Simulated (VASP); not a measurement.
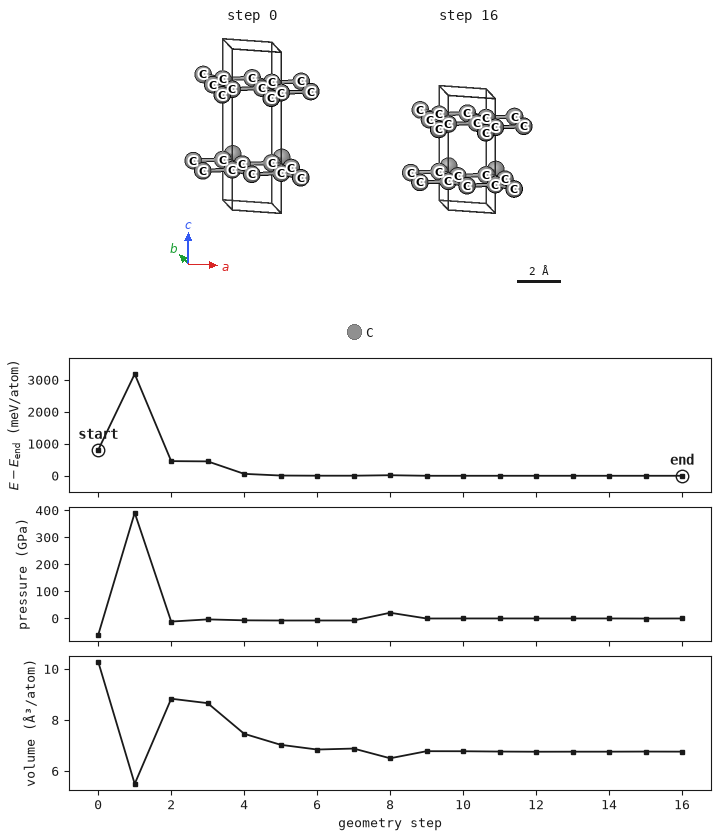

First and last geometry of a relaxation of a crystal of C (set up in P6_3/mmc), with the history of the run. The picture is a ball-and-stick view of the cell of the calculation, seen slightly off an axis.

The run lets cell and atoms move.

Level of theory: Kohn-Sham DFT of a periodic cell, PBE with D3(BJ), VASP PAW PBE potentials, recommended (VASP).

Input
```
SYSTEM = C
PREC = Accurate ; ENCUT = 200
EDIFF = 1E-7 ; ISMEAR = 0
SIGMA = 0.02 ; LREAL = .False.
LASPH = .True. ; NELM = 100
ALGO = Normal ; ISIF = 3
LWAVE = .False. ; LCHARG = .False.
GGA = PE ; IVDW = 12
IBRION = 2 ; NSW = 80
EDIFFG = -0.002 ; KPAR = 4
```

Launched with:
```bash
cat potpaw_PBE.64/C/POTCAR > POTCAR
mpirun -np 4 vasp_std > vasp.out
```

Did the run converge, and what did it change?

Answer. It converged. No atom moves by more than 0.005 Å relative to the cell. The drawn cell changes as follows: a = b 2.467 → 2.372 Å (−3.9 %), c 7.803 → 5.552 Å (−28.8 %); the volume changes by −34.2 %. Some distances before and after: C–C 1.424 → 1.369 Å. The space group stays P6_3/mmc (No. 194). Over 16 geometry steps the energy falls by 810 meV per atom. All forces vanish by symmetry, so only the cell relaxes. Pressure: −60.80 GPa at the start and 0.01 GPa at the end. At step 1 the optimiser overshot: the energy rose above the start, and later steps came back. The volume changes by over a tenth within one run on a fixed set of plane waves, so the end point should be relaxed again from the new cell.

```tsv
step	E − E(0), meV/atom	pressure, GPa	volume, Å³/atom
0	0.00	-60.80	10.284
1	2375.82	391.00	5.500
2	-351.09	-11.43	8.837
3	-359.27	-3.36	8.662
4	-749.73	-6.83	7.462
5	-802.34	-7.51	7.031
6	-807.48	-7.44	6.846
7	-807.39	-7.47	6.884
8	-792.58	21.21	6.503
9	-809.76	-0.07	6.781
10	-809.76	0.08	6.779
11	-809.82	0.08	6.766
12	-809.82	0.09	6.759
13	-809.82	0.09	6.761
14	-809.82	0.09	6.762
15	-809.82	-0.24	6.766
16	-809.82	0.01	6.763
```

Run time: the PBE+D3(BJ) cell relaxation behind this (4 atoms in its input) took 34 s of wall time on 4 MPI ranks of Intel Xeon Platinum 8375C (Ice Lake). The host was shared with other jobs, which can slow a run.

A second look at the settings:

A setting needs another look in the VASP run above. ENCUT = 200 eV lies below the default cutoff (ENMAX) of the C potential. An incomplete basis shows most in the stress, where it acts as a false pressure (Pulay stress), and so also in a relaxed cell. The usual choice for stresses is about 1.3 times the largest ENMAX.

The run was repeated with this line in the INCAR, all else as before:

```
ENCUT = 520
```

|  | first run | second run |
| --- | --- | --- |
| relaxed volume per atom (Å³) | 6.76 | 8.80 |
| relaxed length of the first cell vector (Å) | 2.372 | 2.466 |
| relaxed length of the third cell vector (Å) | 5.552 | 6.680 |

With the change the relaxed volume per atom grows by 2.04 Å³ (30 %). As far as this setting goes, the second run's values are the better ones. But the second run ends far from its input cell, whose plane waves it kept, so it should be relaxed again from there. The other settings and the input cell are as before, and weren't tested. The table's cell vectors are those of the input file, which needn't be the axes named or drawn above.

Both runs used VASP 6.6.1, the later one in a build with local bug fixes that don't change this comparison. The second took 174 s on one core of an Intel Xeon 6975P-C, on a shared host.
